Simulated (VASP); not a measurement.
# Geometry relaxation, with input and output: AlN (part 2 of 2)

The same run, continued: AlN (2 atoms in the cell); Kohn-Sham DFT of a periodic cell, PBE, VASP PAW PBE potentials, recommended, no spin polarisation (VASP 6.6.1); cutoff 350 eV, 12×12×12 k-mesh, Gaussian smearing of 0.02 eV. The structure derives from a Materials Project entry.

Geometry of the input (Å; fractional positions):
```
0.0000  2.1699  2.1699
2.1699  0.0000  2.1699
2.1699  2.1699  0.0000
Al 0.0000  0.0000  0.0000
N  0.7500  0.7500  0.7500
```

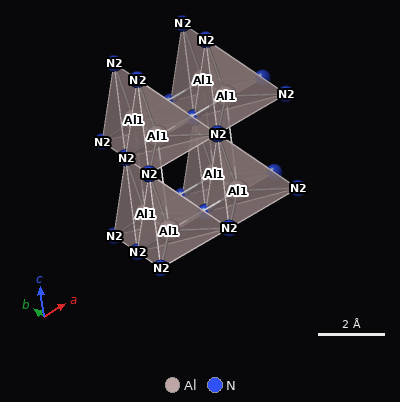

Fig. 1: The geometry at step 1, counting from 0 (polyhedral view of the cell of the calculation, seen slightly off an axis; polyhedra are completed across the faces of the cell; atoms are numbered from 1 in the order of the input).

Parts of OUTCAR, continued:
```
   LRPA    =     F    only Hartree local field effects (RPA)
 conjugate gradient relaxation of ions
 non-spin polarized calculation
 Gauss-broadening in eV      SIGMA  =   0.02
  energy-cutoff  :      350.00
  volume of cell :       20.43
 maximum number of plane-waves:       313
   NGX =  9   NGY =  9   NGZ =  9

--------------------------------------- Ionic step        1  -------------------------------------------

 number of electron       8.0000004 magnetization

 Free energy of the ion-electron system (eV)
  ---------------------------------------------------
  ext. energy  EPLUGINS =         0.00000000
  ---------------------------------------------------
  free energy    TOTEN  =       -14.80657018 eV

  energy without entropy =      -14.80657018  energy(sigma->0) =      -14.80657018

------------------------ aborting loop because EDIFF is reached ----------------------------------------

  FORCE on cell =-STRESS in cart. coord.  units (eV):
  Direction    XX          YY          ZZ          XY          YZ          ZX
  --------------------------------------------------------------------------------------
  -------------------------------------------------------------------------------------
  Total       -0.0928694     -0.0928694     -0.0928694     -0.0000000     -0.0000000     -0.0000000
  in kB       -7.2816958     -7.2816958     -7.2816958     -0.0000000     -0.0000000     -0.0000000
  external PRESSURE =      -7.2816958 kB  Pullay stress =       0.0000000 kB

 VOLUME and BASIS-vectors are now :
 -----------------------------------------------------------------------------
  energy-cutoff  :      350.00
  volume of cell :       20.43
      direct lattice vectors                 reciprocal lattice vectors
     0.000000000  2.169902873  2.169902873    -0.230425060  0.230425060  0.230425060
     2.169902873  0.000000000  2.169902873     0.230425060 -0.230425060  0.230425060
     2.169902873  2.169902873  0.000000000     0.230425060  0.230425060 -0.230425060

 POSITION                                       TOTAL-FORCE (eV/Angst)
 -----------------------------------------------------------------------------------
      0.00000      0.00000      0.00000         0.000000      0.000000      0.000000
      3.25485      3.25485      3.25485        -0.000000     -0.000000     -0.000000
 -----------------------------------------------------------------------------------
    total drift:                                0.000000      0.000000      0.000000

  FREE ENERGIE OF THE ION-ELECTRON SYSTEM (eV)
  ---------------------------------------------------
  free  energy   TOTEN  =       -14.8065701792 eV

  energy  without entropy=      -14.8065701792  energy(sigma->0) =      -14.80657018

--------------------------------------- Ionic step        2  -------------------------------------------

 number of electron       8.0000004 magnetization

------------------------ aborting loop because EDIFF is reached ----------------------------------------

  FORCE on cell =-STRESS in cart. coord.  units (eV):
  Direction    XX          YY          ZZ          XY          YZ          ZX
  --------------------------------------------------------------------------------------
  -------------------------------------------------------------------------------------
  Total        0.1284365      0.1284365      0.1284365      0.0000000     -0.0000000      0.0000000
  in kB       10.1384156     10.1384156     10.1384156      0.0000000     -0.0000000      0.0000000
  external PRESSURE =      10.1384156 kB  Pullay stress =       0.0000000 kB

 VOLUME and BASIS-vectors are now :
 -----------------------------------------------------------------------------
  energy-cutoff  :      350.00
  volume of cell :       20.30
      direct lattice vectors                 reciprocal lattice vectors
    -0.000000000  2.165042000  2.165042000    -0.230942402  0.230942402  0.230942402
     2.165042000 -0.000000000  2.165042000     0.230942402 -0.230942402  0.230942402
     2.165042000  2.165042000 -0.000000000     0.230942402  0.230942402 -0.230942402

 POSITION                                       TOTAL-FORCE (eV/Angst)
 -----------------------------------------------------------------------------------
      2.16504     -0.00000      2.16504        -0.000000     -0.000000     -0.000000
      3.24756      3.24756      3.24756         0.000000      0.000000      0.000000
 -----------------------------------------------------------------------------------
    total drift:                                0.000000      0.000000      0.000000

  FREE ENERGIE OF THE ION-ELECTRON SYSTEM (eV)
  ---------------------------------------------------
  free  energy   TOTEN  =       -14.8064576746 eV

  energy  without entropy=      -14.8064576746  energy(sigma->0) =      -14.80645767

--------------------------------------- Ionic step        3  -------------------------------------------

 number of electron       8.0000004 magnetization

 Free energy of the ion-electron system (eV)
  ---------------------------------------------------
  ext. energy  EPLUGINS =         0.00000000
  ---------------------------------------------------
  free energy    TOTEN  =       -14.80670410 eV

  energy without entropy =      -14.80670410  energy(sigma->0) =      -14.80670410

 E-fermi :   6.3209     XC(G=0): -11.0323

 val. band max:        6.1918988577   @ k =   0.0000   0.0000   0.0000
 cond. band min:       9.5183144029   @ k =   0.5000   0.5000   0.0000
 fundamental gap:      3.3264155452
 Fermi energy:         6.3209478524

 k-point     1 :       0.0000    0.0000    0.0000
  band No.  band energies     occupation
      1      -8.9556      2.00000
      2       6.1919      2.00000
      3       6.1919      2.00000
      4       6.1919      2.00000
      5      10.5593      0.00000
      6      18.9713      0.00000
      7      18.9713      0.00000
      8      18.9713      0.00000

 k-point     2 :       0.0833    0.0000    0.0000
  band No.  band energies     occupation
      1      -8.8512      2.00000
      2       5.5974      2.00000
      3       6.1506      2.00000
      4       6.1506      2.00000
      5      11.0480      0.00000
      6      18.6958      0.00000
      7      19.0768      0.00000
      8      19.0768      0.00000

 k-point     3 :       0.1667    0.0000    0.0000
  band No.  band energies     occupation
      1      -8.5487      2.00000
      2       4.3173      2.00000
      3       6.0519      2.00000
      4       6.0519      2.00000
      5      11.9890      0.00000
      6      18.0646      0.00000
      7      19.1356      0.00000
      8      19.1356      0.00000

 k-point     4 :       0.2500    0.0000    0.0000
  band No.  band energies     occupation
      1      -8.0839      2.00000
      2       2.8893      2.00000
      3       5.9306      2.00000
      4       5.9306      2.00000
      5      12.8354      0.00000
      6      17.3871      0.00000
      7      18.7038      0.00000
      8      18.7038      0.00000

 k-point     5 :       0.3333    0.0000    0.0000
  band No.  band energies     occupation
      1      -7.5360      2.00000
      2       1.5761      2.00000
      3       5.8193      2.00000
      4       5.8193      2.00000
      5      13.3901      0.00000
      6      16.8090      0.00000
      7      18.0837      0.00000
      8      18.0837      0.00000

 [... the levels of 18 k-points are left out ...]

 k-point    24 :      -0.4167    0.1667    0.0000
  band No.  band energies     occupation
      1      -6.6654      2.00000
      2       0.7158      2.00000
      3       4.3876      2.00000
      4       5.4717      2.00000
      5      13.9406      0.00000
      6      15.2067      0.00000
      7      18.3912      0.00000
      8      18.6703      0.00000

 [... further k-points ...]

------------------------ aborting loop because EDIFF is reached ----------------------------------------

  FORCE on cell =-STRESS in cart. coord.  units (eV):
  Direction    XX          YY          ZZ          XY          YZ          ZX
  --------------------------------------------------------------------------------------
  -------------------------------------------------------------------------------------
  Total        0.0009080      0.0009080      0.0009080      0.0000000      0.0000000      0.0000000
  in kB        0.0714027      0.0714027      0.0714027      0.0000000      0.0000000      0.0000000
  external PRESSURE =       0.0714027 kB  Pullay stress =       0.0000000 kB

 VOLUME and BASIS-vectors are now :
 -----------------------------------------------------------------------------
  energy-cutoff  :      350.00
  volume of cell :       20.38
      direct lattice vectors                 reciprocal lattice vectors
    -0.000000000  2.167829428  2.167829428    -0.230645453  0.230645453  0.230645453
     2.167829428 -0.000000000  2.167829428     0.230645453 -0.230645453  0.230645453
     2.167829428  2.167829428 -0.000000000     0.230645453  0.230645453 -0.230645453

 POSITION                                       TOTAL-FORCE (eV/Angst)
 -----------------------------------------------------------------------------------
      0.00000      0.00000      0.00000         0.000000     -0.000000      0.000000
      3.25174      3.25174      3.25174        -0.000000      0.000000     -0.000000
 -----------------------------------------------------------------------------------
    total drift:                                0.000000      0.000000      0.000000

  FREE ENERGIE OF THE ION-ELECTRON SYSTEM (eV)
  ---------------------------------------------------
  free  energy   TOTEN  =       -14.8067040990 eV

  energy  without entropy=      -14.8067040990  energy(sigma->0) =      -14.80670410

 reached required accuracy - stopping structural energy minimisation
```

CONTCAR:
```
AlN
   1.00000000000000
    -0.0000000000000000    2.1678294278233183    2.1678294278233183
     2.1678294278233183   -0.0000000000000000    2.1678294278233183
     2.1678294278233183    2.1678294278233183   -0.0000000000000000
  Al              N
     1     1
Direct
     0.0000000000000000    0.0000000000000000    0.0000000000000000
     0.7500000000000000    0.7500000000000000    0.7500000000000000

  0.00000000E+00  0.00000000E+00  0.00000000E+00
  0.00000000E+00  0.00000000E+00  0.00000000E+00
```

Trajectory as extended XYZ (Å, eV, eV/Å), 3 frames, from step=0 to step=2:
```
2
Lattice="0.0000 2.1699 2.1699 2.1699 0.0000 2.1699 2.1699 2.1699 0.0000" Properties=species:S:1:pos:R:3:forces:R:3 step=0 energy=-14.80657
Al    0.0000    0.0000    0.0000    0.0000   0.0000   0.0000
N     3.2549    3.2549    3.2549    0.0000   0.0000   0.0000
2
Lattice="-0.0000 2.1650 2.1650 2.1650 -0.0000 2.1650 2.1650 2.1650 -0.0000" Properties=species:S:1:pos:R:3:forces:R:3 step=1 energy=-14.80646
Al    2.1650    0.0000    2.1650    0.0000   0.0000   0.0000
N     3.2476    3.2476    3.2476    0.0000   0.0000   0.0000
2
Lattice="-0.0000 2.1678 2.1678 2.1678 -0.0000 2.1678 2.1678 2.1678 -0.0000" Properties=species:S:1:pos:R:3:forces:R:3 step=2 energy=-14.80670
Al    0.0000    0.0000    0.0000    0.0000   0.0000   0.0000
N     3.2517    3.2517    3.2517    0.0000   0.0000   0.0000
```

Results in brief:

- outcome: converged
- space group (tolerance 0.01 Å): F-43m (216)
- electrons treated: 8
- free energy: −14.8067 eV
- Fermi energy: 6.321 eV
- gap on the k-point mesh: 3.33 eV
- pressure: 0.01 GPa
- final volume: 20.38 Å³
- largest force (length of the vector) at the end: under 0.001 eV/Å
- final cell: a = 3.066 Å, b = 3.066 Å, c = 3.066 Å, α = 60.00°, β = 60.00°, γ = 60.00°
- hardware: 1 thread of Intel Xeon (Sapphire Rapids), 360 GiB of memory available, shared host
- wall time: 11 s
- peak memory: 0.12 GiB

Refining the calculation:

There is a fault in the input of the VASP run above. ENCUT = 350 eV lies below the default cutoff (ENMAX) of the N potential. An incomplete basis shows most in the stress, where it acts as a false pressure (Pulay stress), and so also in a relaxed cell. The usual choice for stresses is about 1.3 times the largest ENMAX.

The run was repeated with this line in the INCAR, and nothing else changed:

```
ENCUT = 520
```

|  | first run | second run |
| --- | --- | --- |
| relaxed volume per atom (Å³) | 10.19 | 10.66 |
| relaxed length of the first cell vector (Å) | 3.066 | 3.112 |
| gap on the k mesh (eV) | 3.33 | 3.31 |

With the change the relaxed volume per atom grows by 0.47 Å³ (4.6 %). As far as this setting goes, the second run's values are the better ones. The other settings and the input cell are as before, and weren't tested.

Both runs used VASP 6.6.1, the later one in a build with local bug fixes that don't change this comparison. The second took 42 s on one core of an Intel Xeon Platinum 8375C, on a shared host.

The calculation was started with:

```sh
cat potpaw_PBE.64/Al/POTCAR potpaw_PBE.64/N/POTCAR > POTCAR
mpirun -np 1 vasp_std > vasp.out
```
